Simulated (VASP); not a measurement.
# Run report: BeCr3, geometry relaxation (part 3 of 4)

Continued. System: BeCr3 (4 atoms in the cell). Method: Kohn-Sham DFT of a periodic cell, PBEsol, DFT+U, VASP PAW PBE potentials, recommended, spin-polarised (VASP 6.6.1); cutoff 600 eV, 6×6×6 k-mesh, fermi-dirac of 0.05 eV, collinear spins. The structure derives from a Materials Project entry. It belongs to a series of runs on one base structure; here: U = 6.

Geometry of the input (Å; fractional positions):
```
3.5112  0.0000  0.0000
0.0000  3.5112  0.0000
0.0000  0.0000  3.5112
Cr 0.5000  0.5000  0.0000
Cr 0.5000  0.0000  0.5000
Cr 0.0000  0.5000  0.5000
Be 0.0000  0.0000  0.0000
```

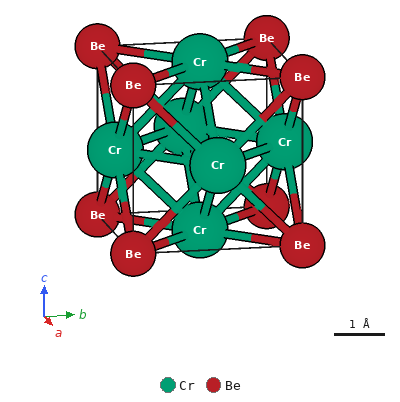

*The structure as given in the input (ball-and-stick view of the cell of the calculation, seen slightly off an axis).*

## Parts of OUTCAR, continued
```
  o =  0.0057  v =  0.0000  0.0000  0.0000  0.0000  0.0000 -0.0000 -0.9999 -0.0000  0.0112 -0.0000      0.0000  0.0000  0.0000  0.0000  0.0000  0.0000  0.0000  0.0000  0.0000  0.0000
  o =  0.0057  v =  0.0000  0.0000  0.0000  0.0000  0.0000 -0.0000  0.0112 -0.0000  0.9999  0.0000      0.0000  0.0000  0.0000  0.0000  0.0000  0.0000  0.0000  0.0000  0.0000  0.0000
  o =  0.0097  v =  0.0000  0.0000  0.0000  0.0000  0.0000 -0.0000  0.0000 -0.0000  0.0000 -1.0000      0.0000  0.0000  0.0000  0.0000  0.0000  0.0000  0.0000  0.0000  0.0000  0.0000
  o =  0.0107  v =  0.0000  0.0000  0.0000  0.0000  0.0000  0.0000  0.0000 -1.0000 -0.0000  0.0000      0.0000  0.0000  0.0000  0.0000  0.0000  0.0000  0.0000  0.0000  0.0000  0.0000
  o =  0.0168  v =  0.0000  0.0000  0.0000  0.0000  0.0000  1.0000 -0.0000  0.0000  0.0000 -0.0000      0.0000  0.0000  0.0000  0.0000  0.0000  0.0000  0.0000  0.0000  0.0000  0.0000
  o =  0.8204  v =  0.0000  0.2930 -0.0000 -0.9561  0.0000  0.0000  0.0000  0.0000  0.0000  0.0000      0.0000  0.0000  0.0000  0.0000  0.0000  0.0000  0.0000  0.0000  0.0000  0.0000
  o =  0.8204  v =  0.0000 -0.9561  0.0000 -0.2930  0.0000  0.0000  0.0000  0.0000  0.0000  0.0000      0.0000  0.0000  0.0000  0.0000  0.0000  0.0000  0.0000  0.0000  0.0000  0.0000
  o =  0.8525  v =  0.0000 -0.0000 -0.0000 -0.0000 -1.0000  0.0000  0.0000  0.0000  0.0000  0.0000      0.0000  0.0000  0.0000  0.0000  0.0000  0.0000  0.0000  0.0000  0.0000  0.0000
  o =  0.8540  v =  1.0000  0.0000  0.0000  0.0000  0.0000  0.0000  0.0000  0.0000  0.0000  0.0000      0.0000  0.0000  0.0000  0.0000  0.0000  0.0000  0.0000  0.0000  0.0000  0.0000
  o =  0.8870  v =  0.0000  0.0000  1.0000 -0.0000 -0.0000  0.0000  0.0000  0.0000  0.0000  0.0000      0.0000  0.0000  0.0000  0.0000  0.0000  0.0000  0.0000  0.0000  0.0000  0.0000

atom =   2  type =  1  l = 2

 onsite density matrix

spin component  1

  0.8204 -0.0000  0.0000 -0.0000 -0.0000
 -0.0000  0.8204 -0.0000 -0.0000  0.0000
  0.0000 -0.0000  0.8611  0.0000  0.0149
 -0.0000 -0.0000  0.0000  0.8540 -0.0000
 -0.0000  0.0000  0.0149 -0.0000  0.8784

spin component  2

  0.0057 -0.0000 -0.0000 -0.0000  0.0000
 -0.0000  0.0057 -0.0000  0.0000  0.0000
 -0.0000 -0.0000  0.0100  0.0000  0.0004
 -0.0000  0.0000  0.0000  0.0168 -0.0000
  0.0000  0.0000  0.0004 -0.0000  0.0105

 occupancies and eigenvectors

  o =  0.0057  v =  0.0000  0.0000  0.0000  0.0000  0.0000  0.0023  1.0000  0.0000 -0.0000 -0.0000      0.0000  0.0000  0.0000  0.0000  0.0000  0.0000  0.0000  0.0000  0.0000  0.0000
  o =  0.0057  v =  0.0000  0.0000  0.0000  0.0000  0.0000  1.0000 -0.0023  0.0000  0.0000 -0.0000      0.0000  0.0000  0.0000  0.0000  0.0000  0.0000  0.0000  0.0000  0.0000  0.0000
  o =  0.0097  v =  0.0000  0.0000  0.0000  0.0000  0.0000  0.0000  0.0000 -0.8660  0.0000  0.5000      0.0000  0.0000  0.0000  0.0000  0.0000  0.0000  0.0000  0.0000  0.0000  0.0000
  o =  0.0107  v =  0.0000  0.0000  0.0000  0.0000  0.0000 -0.0000 -0.0000 -0.5000 -0.0000 -0.8660      0.0000  0.0000  0.0000  0.0000  0.0000  0.0000  0.0000  0.0000  0.0000  0.0000
  o =  0.0168  v =  0.0000  0.0000  0.0000  0.0000  0.0000  0.0000 -0.0000  0.0000 -1.0000  0.0000      0.0000  0.0000  0.0000  0.0000  0.0000  0.0000  0.0000  0.0000  0.0000  0.0000
  o =  0.8204  v =  1.0000  0.0000  0.0000  0.0000  0.0000  0.0000  0.0000  0.0000  0.0000  0.0000      0.0000  0.0000  0.0000  0.0000  0.0000  0.0000  0.0000  0.0000  0.0000  0.0000
  o =  0.8204  v =  0.0000  1.0000 -0.0000  0.0000 -0.0000  0.0000  0.0000  0.0000  0.0000  0.0000      0.0000  0.0000  0.0000  0.0000  0.0000  0.0000  0.0000  0.0000  0.0000  0.0000
  o =  0.8525  v =  0.0000 -0.0000 -0.8660 -0.0000  0.5000  0.0000  0.0000  0.0000  0.0000  0.0000      0.0000  0.0000  0.0000  0.0000  0.0000  0.0000  0.0000  0.0000  0.0000  0.0000
  o =  0.8540  v =  0.0000  0.0000  0.0000 -1.0000 -0.0000  0.0000  0.0000  0.0000  0.0000  0.0000      0.0000  0.0000  0.0000  0.0000  0.0000  0.0000  0.0000  0.0000  0.0000  0.0000
  o =  0.8870  v =  0.0000  0.0000  0.5000 -0.0000  0.8660  0.0000  0.0000  0.0000  0.0000  0.0000      0.0000  0.0000  0.0000  0.0000  0.0000  0.0000  0.0000  0.0000  0.0000  0.0000

atom =   3  type =  1  l = 2

 onsite density matrix

spin component  1

  0.8204  0.0000  0.0000  0.0000  0.0000
  0.0000  0.8540  0.0000 -0.0000  0.0000
  0.0000  0.0000  0.8611 -0.0000 -0.0149
  0.0000 -0.0000 -0.0000  0.8204 -0.0000
  0.0000  0.0000 -0.0149 -0.0000  0.8784

spin component  2

  0.0057 -0.0000  0.0000 -0.0000 -0.0000
 -0.0000  0.0168  0.0000  0.0000 -0.0000
  0.0000  0.0000  0.0100  0.0000 -0.0004
 -0.0000  0.0000  0.0000  0.0057  0.0000
 -0.0000 -0.0000 -0.0004  0.0000  0.0105

 occupancies and eigenvectors

  o =  0.0057  v =  0.0000  0.0000  0.0000  0.0000  0.0000 -0.0109  0.0000  0.0000 -0.9999  0.0000      0.0000  0.0000  0.0000  0.0000  0.0000  0.0000  0.0000  0.0000  0.0000  0.0000
  o =  0.0057  v =  0.0000  0.0000  0.0000  0.0000  0.0000  0.9999  0.0000 -0.0000 -0.0109  0.0000      0.0000  0.0000  0.0000  0.0000  0.0000  0.0000  0.0000  0.0000  0.0000  0.0000
  o =  0.0097  v =  0.0000  0.0000  0.0000  0.0000  0.0000  0.0000 -0.0000  0.8660  0.0000  0.5000      0.0000  0.0000  0.0000  0.0000  0.0000  0.0000  0.0000  0.0000  0.0000  0.0000
  o =  0.0107  v =  0.0000  0.0000  0.0000  0.0000  0.0000  0.0000 -0.0000  0.5000 -0.0000 -0.8660      0.0000  0.0000  0.0000  0.0000  0.0000  0.0000  0.0000  0.0000  0.0000  0.0000
  o =  0.0168  v =  0.0000  0.0000  0.0000  0.0000  0.0000  0.0000 -1.0000 -0.0000 -0.0000  0.0000      0.0000  0.0000  0.0000  0.0000  0.0000  0.0000  0.0000  0.0000  0.0000  0.0000
  o =  0.8204  v =  1.0000  0.0000  0.0000  0.0000  0.0000  0.0000  0.0000  0.0000  0.0000  0.0000      0.0000  0.0000  0.0000  0.0000  0.0000  0.0000  0.0000  0.0000  0.0000  0.0000
  o =  0.8204  v =  0.0000 -0.0000  0.0000  1.0000 -0.0000  0.0000  0.0000  0.0000  0.0000  0.0000      0.0000  0.0000  0.0000  0.0000  0.0000  0.0000  0.0000  0.0000  0.0000  0.0000
  o =  0.8525  v =  0.0000 -0.0000 -0.8660  0.0000 -0.5000  0.0000  0.0000  0.0000  0.0000  0.0000      0.0000  0.0000  0.0000  0.0000  0.0000  0.0000  0.0000  0.0000  0.0000  0.0000
  o =  0.8540  v =  0.0000  1.0000 -0.0000  0.0000 -0.0000  0.0000  0.0000  0.0000  0.0000  0.0000      0.0000  0.0000  0.0000  0.0000  0.0000  0.0000  0.0000  0.0000  0.0000  0.0000
  o =  0.8870  v =  0.0000  0.0000 -0.5000  0.0000  0.8660  0.0000  0.0000  0.0000  0.0000  0.0000      0.0000  0.0000  0.0000  0.0000  0.0000  0.0000  0.0000  0.0000  0.0000  0.0000

 number of electron      37.9999922 magnetization      13.9815627

 Free energy of the ion-electron system (eV)
  ---------------------------------------------------
  ext. energy  EPLUGINS =         0.00000000
  ---------------------------------------------------
  free energy    TOTEN  =       -20.72070524 eV

  energy without entropy =      -20.70830221  energy(sigma->0) =      -20.71450372

 E-fermi :   5.4403     XC(G=0): -10.5126

 val. band max:        5.3765680860   @ k =   0.3333   0.1667   0.1667
 cond. band min:       5.4479052758   @ k =   0.1667   0.1667   0.0000
 fundamental gap:      0.0713371897
 Fermi energy:         5.4402753827

 spin component 1

 k-point     1 :       0.0000    0.0000    0.0000
  band No.  band energies     occupation
      1     -37.3725      1.00000
      2     -37.3725      1.00000
      3     -37.3725      1.00000
      4     -37.2203      1.00000
      5     -37.2203      1.00000
      6     -37.2203      1.00000
      7     -37.1816      1.00000
      8     -37.1816      1.00000
      9     -37.1816      1.00000
     10      -2.0621      1.00000
     11       0.2996      1.00000
     12       1.7504      1.00000
     13       1.7504      1.00000
     14       1.7504      1.00000
     15       1.7715      1.00000
     16       1.7715      1.00000
     17       3.6239      1.00000
     18       3.6239      1.00000
     19       3.6239      1.00000
     20       3.9365      1.00000
     21       3.9365      1.00000
     22       4.6358      1.00000
     23       4.9977      0.99986
     24       4.9977      0.99986
     25       4.9977      0.99986
     26       5.8420      0.00032
     27       5.8420      0.00032
     28       5.8420      0.00032

 k-point     2 :       0.1667    0.0000    0.0000
  band No.  band energies     occupation
      1     -37.3664      1.00000
      2     -37.3664      1.00000
      3     -37.3618      1.00000
      4     -37.2224      1.00000
      5     -37.2224      1.00000
      6     -37.2210      1.00000
      7     -37.1941      1.00000
      8     -37.1858      1.00000
      9     -37.1858      1.00000
     10      -1.8031      1.00000
     11       0.4316      1.00000
     12       1.6901      1.00000
     13       1.8096      1.00000
     14       1.8310      1.00000
     15       1.8310      1.00000
     16       1.9436      1.00000
     17       3.4708      1.00000
     18       3.4708      1.00000
     19       3.5521      1.00000
     20       3.7863      1.00000
     21       3.9371      1.00000
     22       4.4926      1.00000
     23       4.4926      1.00000
     24       4.5145      1.00000
     25       4.9390      0.99996
     26       4.9979      0.99986
     27       6.6304      0.00000
     28       6.6304      0.00000

 k-point     3 :       0.3333    0.0000    0.0000
  band No.  band energies     occupation
      1     -37.3523      1.00000
      2     -37.3523      1.00000
      3     -37.3331      1.00000
      4     -37.2293      1.00000
      5     -37.2293      1.00000
      6     -37.2260      1.00000
      7     -37.2223      1.00000
      8     -37.1934      1.00000
      9     -37.1934      1.00000
     10      -1.0673      1.00000
     11       0.6534      1.00000
     12       1.3563      1.00000
     13       1.9454      1.00000
     14       2.0397      1.00000
     15       2.0397      1.00000
     16       2.3772      1.00000
     17       3.1580      1.00000
     18       3.1580      1.00000
     19       3.3911      1.00000
     20       3.4324      1.00000
     21       3.6863      1.00000
     22       3.9038      1.00000
     23       3.9682      1.00000
     24       3.9682      1.00000
     25       4.2165      1.00000
     26       4.9984      0.99985
     27       7.9561      0.00000
     28       7.9561      0.00000

 k-point     4 :       0.5000    0.0000    0.0000
  band No.  band energies     occupation
      1     -37.3436      1.00000
      2     -37.3436      1.00000
      3     -37.3087      1.00000
      4     -37.2516      1.00000
      5     -37.2347      1.00000
      6     -37.2347      1.00000
      7     -37.2228      1.00000
      8     -37.1963      1.00000
      9     -37.1963      1.00000
     10      -0.1532      1.00000
     11       0.1417      1.00000
     12       1.2377      1.00000
     13       2.0259      1.00000
     14       2.1957      1.00000
     15       2.1957      1.00000
     16       2.6979      1.00000
     17       2.9693      1.00000
     18       2.9693      1.00000
     19       3.2079      1.00000
     20       3.2516      1.00000
     21       3.2980      1.00000
     22       3.7615      1.00000
     23       3.7615      1.00000
     24       3.7681      1.00000
     25       4.0824      1.00000
     26       4.9987      0.99985
     27       9.1348      0.00000
     28       9.1348      0.00000

 k-point     5 :       0.1667    0.1667    0.0000
  band No.  band energies     occupation
      1     -37.3728      1.00000
      2     -37.3599      1.00000
      3     -37.3406      1.00000
      4     -37.2372      1.00000
      5     -37.2238      1.00000
      6     -37.2131      1.00000
      7     -37.2062      1.00000
      8     -37.1909      1.00000
      9     -37.1838      1.00000
     10      -1.5500      1.00000
     11       0.5662      1.00000
     12       1.7545      1.00000
     13       1.7969      1.00000
     14       1.8797      1.00000
     15       1.9705      1.00000
     16       1.9922      1.00000
     17       3.1538      1.00000
     18       3.3789      1.00000
     19       3.7041      1.00000
     20       3.7157      1.00000
     21       3.8367      1.00000
     22       3.8700      1.00000
     23       4.3096      1.00000
     24       4.4207      1.00000
     25       4.8404      0.99999
     26       5.4479      0.46192
     27       5.9941      0.00002
     28       7.1776      0.00000

 [... the levels of 14 k-points are left out ...]

 k-point    20 :       0.5000    0.5000    0.5000
  band No.  band energies     occupation
      1     -37.4658      1.00000
      2     -37.3145      1.00000
      3     -37.3145      1.00000
      4     -37.3145      1.00000
      5     -37.2287      1.00000
      6     -37.2287      1.00000
      7     -37.1588      1.00000
      8     -37.1588      1.00000
      9     -37.1588      1.00000
     10       0.4915      1.00000
     11       1.3154      1.00000
     12       1.3154      1.00000
     13       1.3154      1.00000
     14       2.8468      1.00000
     15       2.8468      1.00000
     16       2.8468      1.00000
     17       3.3145      1.00000
     18       3.3145      1.00000
     19       3.3145      1.00000
     20       3.9074      1.00000
     21       3.9074      1.00000
     22       4.0411      1.00000
     23       4.0411      1.00000
     24       4.0411      1.00000
     25       4.3417      1.00000
     26       4.7476      1.00000
     27       4.7476      1.00000
     28       4.7476      1.00000
 Fermi energy:         5.4402753827

 spin component 2

 k-point     1 :       0.0000    0.0000    0.0000
  band No.  band energies     occupation
      1     -33.3257      1.00000
      2     -33.3257      1.00000
      3     -33.3257      1.00000
      4     -33.1767      1.00000
      5     -33.1767      1.00000
      6     -33.1767      1.00000
      7     -33.1243      1.00000
      8     -33.1243      1.00000
      9     -33.1243      1.00000
     10      -0.8178      1.00000
     11       5.5534      0.09421
     12       6.6838      0.00000
     13       6.6838      0.00000
     14       6.6838      0.00000
     15       7.3356      0.00000
     16       7.3356      0.00000
     17       8.9894      0.00000
     18       8.9894      0.00000
     19       8.9894      0.00000
     20      11.8951      0.00000
     21      11.8951      0.00000
     22      11.8951      0.00000
     23      12.9855      0.00000
     24      12.9855      0.00000
     25      13.6106      0.00000
     26      13.8111      0.00000
     27      13.8111      0.00000
     28      13.8111      0.00000

 k-point     2 :       0.1667    0.0000    0.0000
  band No.  band energies     occupation
      1     -33.3185      1.00000
      2     -33.3185      1.00000
      3     -33.3136      1.00000
      4     -33.1790      1.00000
      5     -33.1790      1.00000
      6     -33.1776      1.00000
      7     -33.1385      1.00000
      8     -33.1291      1.00000
      9     -33.1291      1.00000
     10      -0.5690      1.00000
     11       4.7092      1.00000
     12       6.1281      0.00000
     13       6.6583      0.00000
     14       6.6583      0.00000
     15       7.5618      0.00000
     16       8.7611      0.00000
     17       9.0405      0.00000
     18       9.0405      0.00000
     19       9.1027      0.00000
     20      11.7108      0.00000
     21      11.9412      0.00000
     22      11.9412      0.00000
     23      12.4968      0.00000
     24      12.9685      0.00000
     25      13.1256      0.00000
     26      13.1256      0.00000
     27      13.3278      0.00000
     28      13.3490      0.00000

 k-point     3 :       0.3333    0.0000    0.0000
  band No.  band energies     occupation
      1     -33.3016      1.00000
      2     -33.3016      1.00000
      3     -33.2800      1.00000
      4     -33.1867      1.00000
      5     -33.1867      1.00000
      6     -33.1792      1.00000
      7     -33.1762      1.00000
      8     -33.1385      1.00000
      9     -33.1385      1.00000
     10       0.1521      1.00000
     11       2.9930      1.00000
     12       6.4480      0.00000
     13       6.6097      0.00000
     14       6.6097      0.00000
     15       8.1317      0.00000
     16       9.1487      0.00000
     17       9.1487      0.00000
     18       9.3873      0.00000
     19      10.1322      0.00000
     20      11.2873      0.00000
     21      11.3715      0.00000
     22      11.7845      0.00000
     23      11.7845      0.00000
     24      12.3836      0.00000
     25      12.7446      0.00000
     26      13.0773      0.00000
     27      13.0773      0.00000
     28      13.0950      0.00000

 k-point     4 :       0.5000    0.0000    0.0000
  band No.  band energies     occupation
      1     -33.2908      1.00000
      2     -33.2908      1.00000
      3     -33.2446      1.00000
      4     -33.2132      1.00000
      5     -33.1929      1.00000
      6     -33.1929      1.00000
      7     -33.1798      1.00000
      8     -33.1425      1.00000
      9     -33.1425      1.00000
     10       1.0136      1.00000
     11       1.7691      1.00000
     12       6.5865      0.00000
     13       6.5865      0.00000
     14       6.6867      0.00000
     15       8.5283      0.00000
     16       9.2074      0.00000
     17       9.2074      0.00000
     18       9.5863      0.00000
     19      10.7839      0.00000
     20      10.8171      0.00000
     21      11.0205      0.00000
     22      11.6127      0.00000
     23      11.6127      0.00000
     24      11.8216      0.00000
     25      12.4129      0.00000
     26      13.5209      0.00000
     27      13.5209      0.00000
     28      14.1212      0.00000
```

(Continued in part 4 of 4.)

Time and hardware: the PBEsol+U cell relaxation behind this (4 atoms in its input) took 78 s of wall time on one MPI rank of Intel Xeon 6975P-C (Granite Rapids). The command was `mpirun -np 1 vasp_std > vasp.out`. The host was shared with other jobs.

A closer look at the VASP input:

The output of the VASP run above holds a warning:

```
Your highest band is occupied at some k-points! Unless you are
performing a calculation for an insulator or semiconductor, without
unoccupied bands, you have included TOO FEW BANDS!! Please increase
the parameter NBANDS in file INCAR to ensure that the highest band
is unoccupied at all k-points. It is always recommended to include
a few unoccupied bands to accelerate the convergence of
molecular-dynamics runs (even for insulators or semiconductors),
since the presence of unoccupied bands improves wavefunction
prediction and helps to suppress 'band-crossings'.
```

With 28 bands the highest one wasn't always empty. A run without an empty band can't tell whether further states should be occupied, and if they should, its results are off.

The run was repeated with this line in the INCAR, all else as before:

```
NBANDS = 40
```

The warning no longer appears.

|  | first run | second run |
| --- | --- | --- |
| energy per atom, σ → 0 (eV) | -5.1786 | -5.1786 |
| size of the cell's net moment (μB) | 13.98 | 13.98 |

Here the values hardly move, which could only be known by checking.

Both runs used VASP 6.6.1, the later one in a build with local bug fixes. The second took 190 s on one core of an Intel Xeon Platinum 8375C, on a shared host.
